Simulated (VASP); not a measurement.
# Geometry relaxation of Ga$_{4}$AsN$_{3}$ (part 2 of 5)

The same run, continued: Ga$_{4}$AsN$_{3}$ (Cm, 8 atoms in the cell); Kohn-Sham DFT of a periodic cell, LDA, VASP PAW LDA potentials, recommended, no spin polarisation (VASP 6.6.1); cutoff 300 eV, 4×4×3 k-mesh, Gaussian smearing of 0.02 eV. 

Geometry of the input (Å; fractional positions):
```
0.0000  -2.4089  -2.4089
2.4089  4.8178  -2.4089
4.8178  -2.4089  2.4089
Ga 0.7500  0.5000  0.2500
Ga 0.5000  -0.0000  0.5000
Ga 0.2500  0.5000  0.7500
Ga 0.0000  0.0000  0.0000
N  0.9375  0.8750  0.3125
N  0.6875  0.3750  0.5625
N  0.4375  0.8750  0.8125
As 0.1875  0.3750  0.0625
```

OSZICAR, continued
```
RMM:   4    -0.499141899087E+02   -0.78828E-06   -0.97990E-06  1647   0.206E-02
  21 F= -.49914190E+02 E0= -.49913791E+02  d E =-.148429E-04
       N       E                     dE             d eps       ncg     rms          rms(c)
DAV:   1    -0.499141892541E+02   -0.13369E-06   -0.42214E-04  1544   0.115E-01    0.544E-03
RMM:   2    -0.499141901832E+02   -0.92918E-06   -0.14326E-05  1749   0.296E-02    0.259E-03
RMM:   3    -0.499141902686E+02   -0.85362E-07   -0.33770E-06   995   0.129E-02
  22 F= -.49914190E+02 E0= -.49913791E+02  d E =-.152028E-04
       N       E                     dE             d eps       ncg     rms          rms(c)
DAV:   1    -0.499141903323E+02   -0.14906E-06   -0.79308E-05  1706   0.486E-02    0.230E-03
RMM:   2    -0.499141904778E+02   -0.14552E-06   -0.23875E-06  1005   0.113E-02
  23 F= -.49914190E+02 E0= -.49913792E+02  d E =-.154120E-04
       N       E                     dE             d eps       ncg     rms          rms(c)
DAV:   1    -0.499141904324E+02   -0.10010E-06   -0.79070E-06  1484   0.172E-02    0.490E-04
RMM:   2    -0.499141904770E+02   -0.44573E-07   -0.54437E-07   768   0.628E-03
  24 F= -.49914190E+02 E0= -.49913792E+02  d E =-.154112E-04
       N       E                     dE             d eps       ncg     rms          rms(c)
DAV:   1    -0.499141945717E+02   -0.41393E-05   -0.10574E-03  1672   0.181E-01    0.772E-03
RMM:   2    -0.499141952848E+02   -0.71318E-06   -0.19453E-05  1761   0.398E-02    0.431E-03
RMM:   3    -0.499141955495E+02   -0.26469E-06   -0.94394E-06  1383   0.205E-02
  25 F= -.49914196E+02 E0= -.49913797E+02  d E =-.507256E-05
       N       E                     dE             d eps       ncg     rms          rms(c)
DAV:   1    -0.499141964309E+02   -0.11461E-05   -0.53792E-05  1964   0.423E-02    0.175E-03
RMM:   2    -0.499141965302E+02   -0.99306E-07   -0.15882E-06   842   0.931E-03
  26 F= -.49914197E+02 E0= -.49913797E+02  d E =-.605323E-05
       N       E                     dE             d eps       ncg     rms          rms(c)
DAV:   1    -0.499141974313E+02   -0.10004E-05   -0.18701E-04  1662   0.783E-02    0.341E-03
RMM:   2    -0.499141976220E+02   -0.19069E-06   -0.44477E-06  1313   0.190E-02
  27 F= -.49914198E+02 E0= -.49913798E+02  d E =-.714505E-05
       N       E                     dE             d eps       ncg     rms          rms(c)
DAV:   1    -0.499142021087E+02   -0.46774E-05   -0.63879E-04  1510   0.142E-01    0.105E-02
RMM:   2    -0.499142018146E+02    0.29409E-06   -0.20025E-05  1810   0.377E-02    0.579E-03
RMM:   3    -0.499142014399E+02    0.37472E-06   -0.75571E-06  1522   0.177E-02
  28 F= -.49914201E+02 E0= -.49913802E+02  d E =-.381790E-05
```

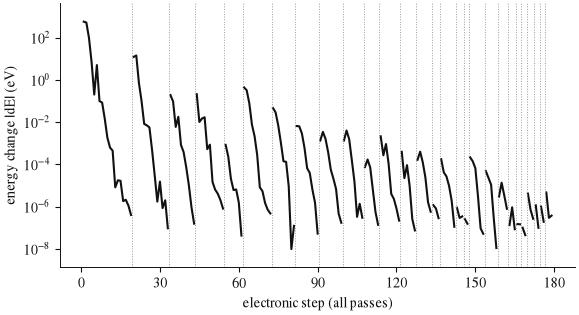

Fig. 1: Convergence of the self-consistent field: energy change |dE| against the electronic step. Each stretch between dotted lines is the SCF of one geometry step of a relaxation. The 28 ionic steps take 2 to 19 electronic steps each. The density is held fixed in the first few steps, and dE rises again when its update begins.

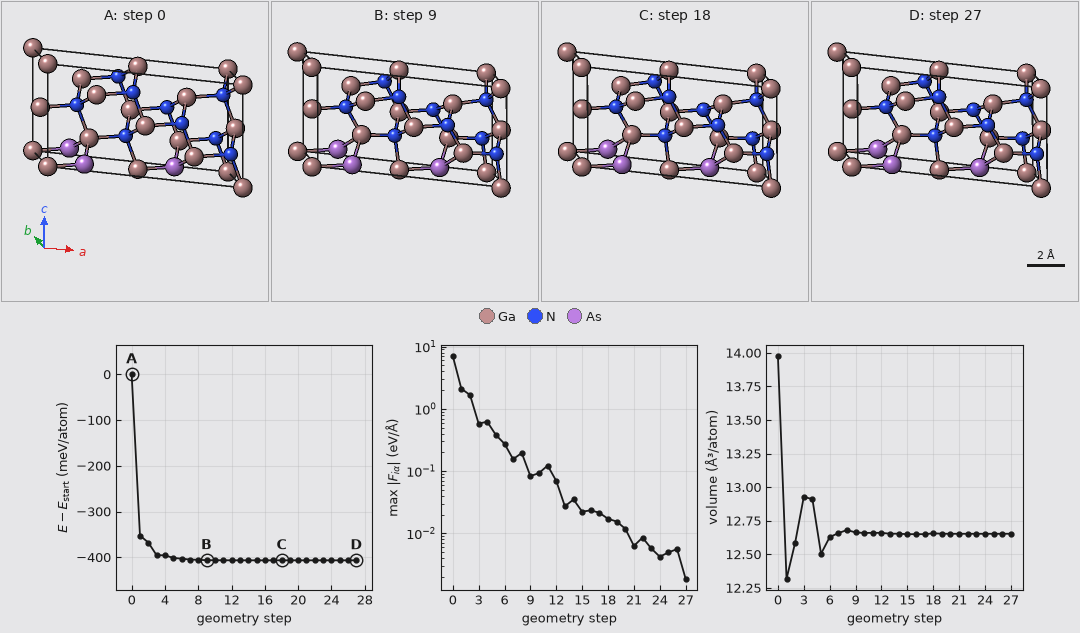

Fig. 2: Frames of the relaxation (ball-and-stick view of the cell 2 times as large as that of the calculation, set on its symmetry axes, seen slightly off an axis) above the curves, on which the letters mark them (steps are counted from 0).

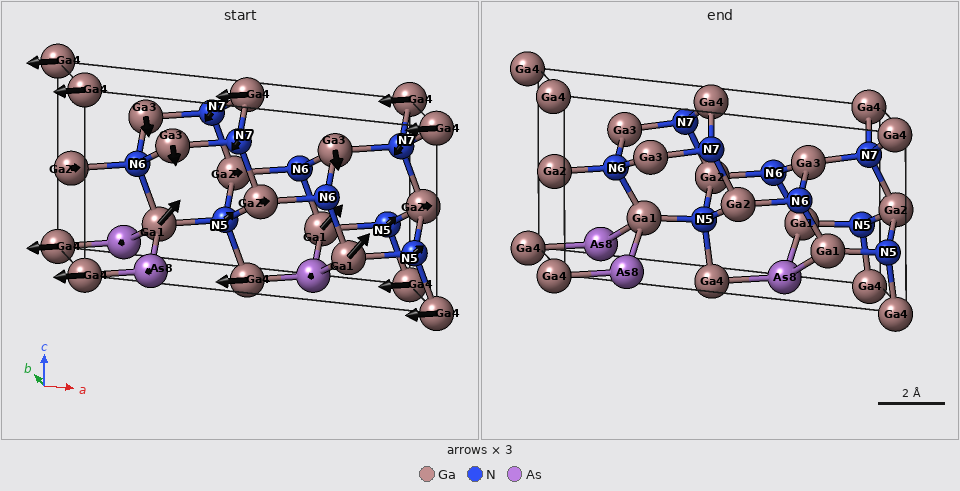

Fig. 3: Before (left) and after (right) the relaxation, at one scale (ball-and-stick view of the cell 2 times as large as that of the calculation, set on its symmetry axes, seen slightly off an axis). The black arrows give the displacements (without the part carried along by the change of the cell), magnified 3 times. Over 27 geometry steps the energy falls by 407 meV per atom. Largest force component: 7.1 eV/Å at the start, 0.0019 eV/Å at the end. The largest moves relative to the cell, 0.34 Å, are those of Ga1 and Ga4. Largest moves by element: Ga 0.34 Å, N 0.13 Å, As 0.06 Å. Cell: a 11.299 → 10.970 Å (−2.9 %), b 3.407 → 3.286 Å (−3.6 %), c 5.901 → 5.711 Å (−3.2 %), β 100.0° → 100.4°. Volume −9.5 %. Among the contacts that change: Ga4–As8 2.086 → 2.297 Å, Ga1–N6 2.086 → 1.892 Å, Ga1–N5 2.086 → 1.904 Å, Ga1–As8 2.086 → 2.254 Å. Among the angles that change: Ga1–As8–Ga1 109.5° → 93.6°, As8–Ga1–As8 109.5° → 93.6°, N5–Ga1–N6 109.5° → 123.7°. The space group stays Cm (No. 8). (Atoms are counted from 1 in the order of the input.)

Parts of OUTCAR
```
SYSTEM = Ga4AsN3
   PREC = Accurate
   ENCUT = 300
   EDIFF = 1E-6
   ISMEAR = 0
   LREAL = .FALSE.
   LASPH = .TRUE.
   NELM = 100
   ISIF = 3
   IBRION = 2
   NSW = 40
   EDIFFG = -0.005

 ion  position               nearest neighbor table
   1  0.750  0.500  0.250-   5 2.09   6 2.09   8 2.09   8 2.09
   2  0.500  0.000  0.500-   5 2.09   6 2.09   7 2.09   5 2.09
   3  0.250  0.500  0.750-   6 2.09   7 2.09   8 2.09   6 2.09
   4  0.000  0.000  0.000-   5 2.09   7 2.09   8 2.09   7 2.09
   5  0.938  0.875  0.312-   2 2.09   1 2.09   2 2.09   4 2.09
   6  0.688  0.375  0.562-   3 2.09   1 2.09   2 2.09   3 2.09
   7  0.438  0.875  0.812-   4 2.09   2 2.09   3 2.09   4 2.09
   8  0.188  0.375  0.062-   1 2.09   1 2.09   3 2.09   4 2.09

  LATTYP: Found a base centered monoclinic cell.
 ALAT       =    11.2987341749
 B/A-ratio  =     0.3015113446
 C/A-ratio  =     0.5222329679
 COS(beta)  =    -0.1740776560

  Lattice vectors:

 A1 = (   2.4088982200,   2.4088982200,  -4.8177964400)
 A2 = (   2.4088982200,   4.8177964400,  -2.4088982200)
 A3 = (   4.8177964400,  -2.4088982200,   2.4088982200)

Analysis of symmetry for initial positions (statically):
=====================================================================
 Subroutine PRICEL returns:
 Original cell was already a primitive cell.

 Routine SETGRP: Setting up the symmetry group for a
 base centered monoclinic supercell.

 Subroutine GETGRP returns: Found  2 space group operations
 (whereof  2 operations were pure point group operations)
 out of a pool of  4 trial point group operations.

The static configuration has the point symmetry C_1h.

Analysis of symmetry for dynamics (positions and initial velocities):
=====================================================================
 Subroutine PRICEL returns:
 Original cell was already a primitive cell.

 Routine SETGRP: Setting up the symmetry group for a
 base centered monoclinic supercell.

 Subroutine GETGRP returns: Found  2 space group operations
 (whereof  2 operations were pure point group operations)
 out of a pool of  4 trial point group operations.

The dynamic configuration has the point symmetry C_1h.

 Subroutine INISYM returns: Found  2 space group operations
 (whereof  2 operations are pure point group operations),
 and found     1 'primitive' translations

----------------------------------------------------------------------------------------

                                     Primitive cell

  volume of cell :     111.8267

  direct lattice vectors                    reciprocal lattice vectors
     0.000000000 -2.408898220 -2.408898220     0.051890943 -0.155672829 -0.259454715
     2.408898220  4.817796440 -2.408898220     0.103781886  0.103781886 -0.103781886
     4.817796440 -2.408898220  2.408898220     0.155672829 -0.051890943  0.051890943

  length of vectors
     3.406696533  5.900571481  5.900571481     0.306990958  0.179755499  0.172102788

  position of ions in fractional coordinates (direct lattice)
     0.750000000  0.500000000  0.250000000
     0.500000000  0.000000000  0.500000000
     0.250000000  0.500000000  0.750000000
     0.000000000  0.000000000  0.000000000
     0.937500000  0.875000000  0.312500000
     0.687500000  0.375000000  0.562500000
     0.437500000  0.875000000  0.812500000
     0.187500000  0.375000000  0.062500000

  ion indices of the primitive-cell ions
   primitive index   ion index
                 1           1
                 2           2
                 3           3
                 4           4
                 5           5
                 6           6
                 7           7
                 8           8

----------------------------------------------------------------------------------------

 KPOINTS: regular mesh

Automatic generation of k-mesh.
 Grid dimensions read from file:
 generate k-points for:    4    4    3

 Generating k-lattice:

  Cartesian coordinates                     Fractional coordinates (reciprocal lattice)
     0.012972736 -0.038918207 -0.064863679     0.250000000 -0.000000000  0.000000000
     0.025945471  0.025945471 -0.025945471     0.000000000  0.250000000  0.000000000
     0.051890943 -0.017296981  0.017296981     0.000000000  0.000000000  0.333333333

  Length of vectors
     0.076747740  0.044938875  0.057367596

  Shift w.r.t. Gamma in fractional coordinates (k-lattice)
     0.000000000  0.000000000  0.000000000

 Subroutine IBZKPT returns following result:
 ===========================================

 Found     17 irreducible k-points:

 Following reciprocal coordinates:
            Coordinates               Weight
  0.000000  0.000000  0.000000      1.000000
  0.250000  0.000000  0.000000      4.000000
  0.500000  0.000000  0.000000      2.000000
  0.000000  0.250000  0.000000      2.000000
  0.250000  0.250000  0.000000      4.000000
  0.500000  0.250000 -0.000000      2.000000
  0.000000  0.500000  0.000000      1.000000
  0.000000 -0.000000  0.333333      2.000000
  0.250000 -0.000000  0.333333      4.000000
  0.500000 -0.000000  0.333333      4.000000
 -0.250000 -0.000000  0.333333      4.000000
  0.000000  0.250000  0.333333      2.000000
  0.250000  0.250000  0.333333      4.000000
  0.500000  0.250000  0.333333      4.000000
  0.000000  0.500000  0.333333      2.000000
  0.250000  0.500000  0.333333      4.000000
  0.000000 -0.250000  0.333333      2.000000
   k-points           NKPTS =     17   k-points in BZ     NKDIM =     17   number of bands    NBANDS=     43
   number of dos      NEDOS =    301   number of ions     NIONS =      8
   total plane-waves  NPLWV =  25920
   dimension x,y,z NGX =    20 NGY =   36 NGZ =   36
   dimension x,y,z NGXF=    40 NGYF=   72 NGZF=   72
   ions per type =               4   3   1
   NGX,Y,Z   is equivalent  to a cutoff of   9.76, 10.14, 10.14 a.u.
   NGXF,Y,Z  is equivalent  to a cutoff of  19.52, 20.29, 20.29 a.u.
 SYSTEM =  Ga4AsN3
   PREC   = accura    normal or accurate (medium, high low for compatibility)
   ISTART =      0    job   : 0-new  1-cont  2-samecut
   ICHARG =      2    charge: 1-file 2-atom 10-const
   ISPIN  =      1    spin polarized calculation?
   LNONCOLLINEAR =      F non collinear calculations
   LSORBIT =      F    spin-orbit coupling
   LASPH  =      T    aspherical Exc in radial PAW
   ENCUT  =  300.0 eV  22.05 Ry    4.70 a.u.   4.81  8.33  8.33*2*pi/ulx,y,z
   NELM   =    100;   NELMIN=  2; NELMDL= -5     # of ELM steps
   EDIFF  = 0.1E-05   stopping-criterion for ELM
   LREAL  =      F    real-space projection
   EDIFFG = -.5E-02   stopping-criterion for IOM
   NSW    =     40    number of steps for IOM
   IBRION =      2    ionic relax: 0-MD 1-quasi-New 2-CG
   NFREE  =      1    steps in history (QN), initial steepest desc. (CG)
   ISIF   =      3    stress and relaxation
   ISYM   =      2    0-nonsym 1-usesym 2-fastsym
   POTIM  = 0.5000    time-step for ionic-motion
   TEBEG  =    0.0;   TEEND  =   0.0 temperature during run
   PSTRESS=    0.0 pullay stress
   NELECT =      72.0000    total number of electrons
   NUPDOWN=      -1.0000    fix difference up-down
   EMIN   =  10.00;   EMAX   =-10.00  energy-range for DOS
   EFERMI =   0.00;   METHOD = LEGACY
   ISMEAR =     0;   SIGMA  =   0.02  broadening in eV -4-tet -1-fermi 0-gaus
   EFERMI_NEDOS =   21; number of points for ismear=-14 and -15
   IALGO  =     68    algorithm
   IMIX   =      4    mixing-type and parameters
     AMIX     =   0.40;   BMIX     =  1.00
     AMIX_MAG =   1.60;   BMIX_MAG =  1.00
  volume/ion in A,a.u.               =      13.98        94.33
  Fermi-wavevector in a.u.,A,eV,Ry     =   1.413635  2.671382 27.189383  1.998363
  Thomas-Fermi vector in A             =   2.535260
   LORBIT       =      0    0 simple, 1 ext, 2 COOP (PROOUT), +10 PAW based schemes
   GGA     = CA    functional components
   LHFCALC =     F    Hartree Fock is set to
   AEXX    =    0.0000 exact exchange contribution
   IVDW    =     0    specifies the selected vdW correction
   LEPSILON=     F    determine dielectric tensor
   LRPA    =     F    only Hartree local field effects (RPA)
 conjugate gradient relaxation of ions
 non-spin polarized calculation
 RMM-DIIS sequential band-by-band and
 Gauss-broadening in eV      SIGMA  =   0.02
  energy-cutoff  :      300.00
  volume of cell :      111.83
 maximum number of plane-waves:      1327
   NGX =  9   NGY = 17   NGZ = 17

--------------------------------------- Ionic step        1  -------------------------------------------

 number of electron      71.9999861 magnetization

 Free energy of the ion-electron system (eV)
  ---------------------------------------------------
  ext. energy  EPLUGINS =         0.00000000
  ---------------------------------------------------
  free energy    TOTEN  =       -46.66121654 eV

  energy without entropy =      -46.66121654  energy(sigma->0) =      -46.66121654

------------------------ aborting loop because EDIFF is reached ----------------------------------------

  FORCE on cell =-STRESS in cart. coord.  units (eV):
  Direction    XX          YY          ZZ          XY          YZ          ZX
  --------------------------------------------------------------------------------------
  -------------------------------------------------------------------------------------
  Total       -7.6223148     -6.4568718     -6.4568718     -0.0275528      0.8120096      0.0275528
  in kB     -109.2074139    -92.5097286    -92.5097286     -0.3947584     11.6339290      0.3947584
  external PRESSURE =     -98.0756237 kB  Pullay stress =       0.0000000 kB

 VOLUME and BASIS-vectors are now :
 -----------------------------------------------------------------------------
  energy-cutoff  :      300.00
  volume of cell :      111.83
      direct lattice vectors                 reciprocal lattice vectors
     0.000000000 -2.408898220 -2.408898220     0.051890943 -0.155672829 -0.259454715
     2.408898220  4.817796440 -2.408898220     0.103781886  0.103781886 -0.103781886
     4.817796440 -2.408898220  2.408898220     0.155672829 -0.051890943  0.051890943

 POSITION                                       TOTAL-FORCE (eV/Angst)
 -----------------------------------------------------------------------------------
      2.40890      0.00000     -2.40890         7.124481     -0.055248      0.055248
      2.40890     -2.40890      0.00000         0.020159     -0.006204      0.006204
      4.81780      0.00000      0.00000        -3.646974      3.646752     -3.646752
      0.00000      0.00000      0.00000        -3.620463     -3.594718      3.594718
      3.61335      1.20445     -3.61335         0.169597     -0.046019      0.046019
      3.61335     -1.20445     -1.20445        -0.030431      0.097420     -0.097420
      6.02225      1.20445     -1.20445        -0.318174     -0.057574      0.057574
      1.20445      1.20445     -1.20445         0.301806      0.015592     -0.015592
 -----------------------------------------------------------------------------------
    total drift:                                0.000182     -0.000211      0.000293

  FREE ENERGIE OF THE ION-ELECTRON SYSTEM (eV)
  ---------------------------------------------------
  free  energy   TOTEN  =       -46.6612165448 eV

  energy  without entropy=      -46.6612165448  energy(sigma->0) =      -46.66121654

--------------------------------------- Ionic step        2  -------------------------------------------

 number of electron      72.0000041 magnetization
```

(Continued in part 3 of 5.)

Time and hardware: the LDA cell relaxation behind this (8 atoms in its input) took 4.7 min of wall time on 2 MPI ranks of Intel Xeon Platinum 8259CL (Skylake/Cascade Lake). Launch command: `mpirun -np 2 vasp_std > vasp.out`. The host was shared with other jobs.

Follow-up:

A setting needs another look in the VASP run above. ENCUT = 300 eV lies below the default cutoff (ENMAX) of the N potential. An incomplete basis shows most in the stress, where it acts as a false pressure (Pulay stress), and so also in a relaxed cell. The usual choice for stresses is about 1.3 times the largest ENMAX.

So the calculation was run again with this line in the INCAR, and nothing else changed:

```
ENCUT = 520
```

|  | first run | second run |
| --- | --- | --- |
| relaxed volume per atom (Å³) | 12.65 | 13.42 |
| relaxed length of the first cell vector (Å) | 3.286 | 3.358 |
| relaxed length of the second cell vector (Å) | 5.726 | 5.823 |
| relaxed length of the third cell vector (Å) | 5.711 | 5.829 |

With the change the relaxed volume per atom grows by 0.77 Å³ (6.1 %). As far as this setting goes, the second run's values are the better ones. The other settings and the input cell are as before, and weren't tested.

Both runs used VASP 6.6.1, the later one in a build with local bug fixes that don't change this comparison. The second took 19 min on one core of an Intel Xeon Platinum 8375C, on a shared host.
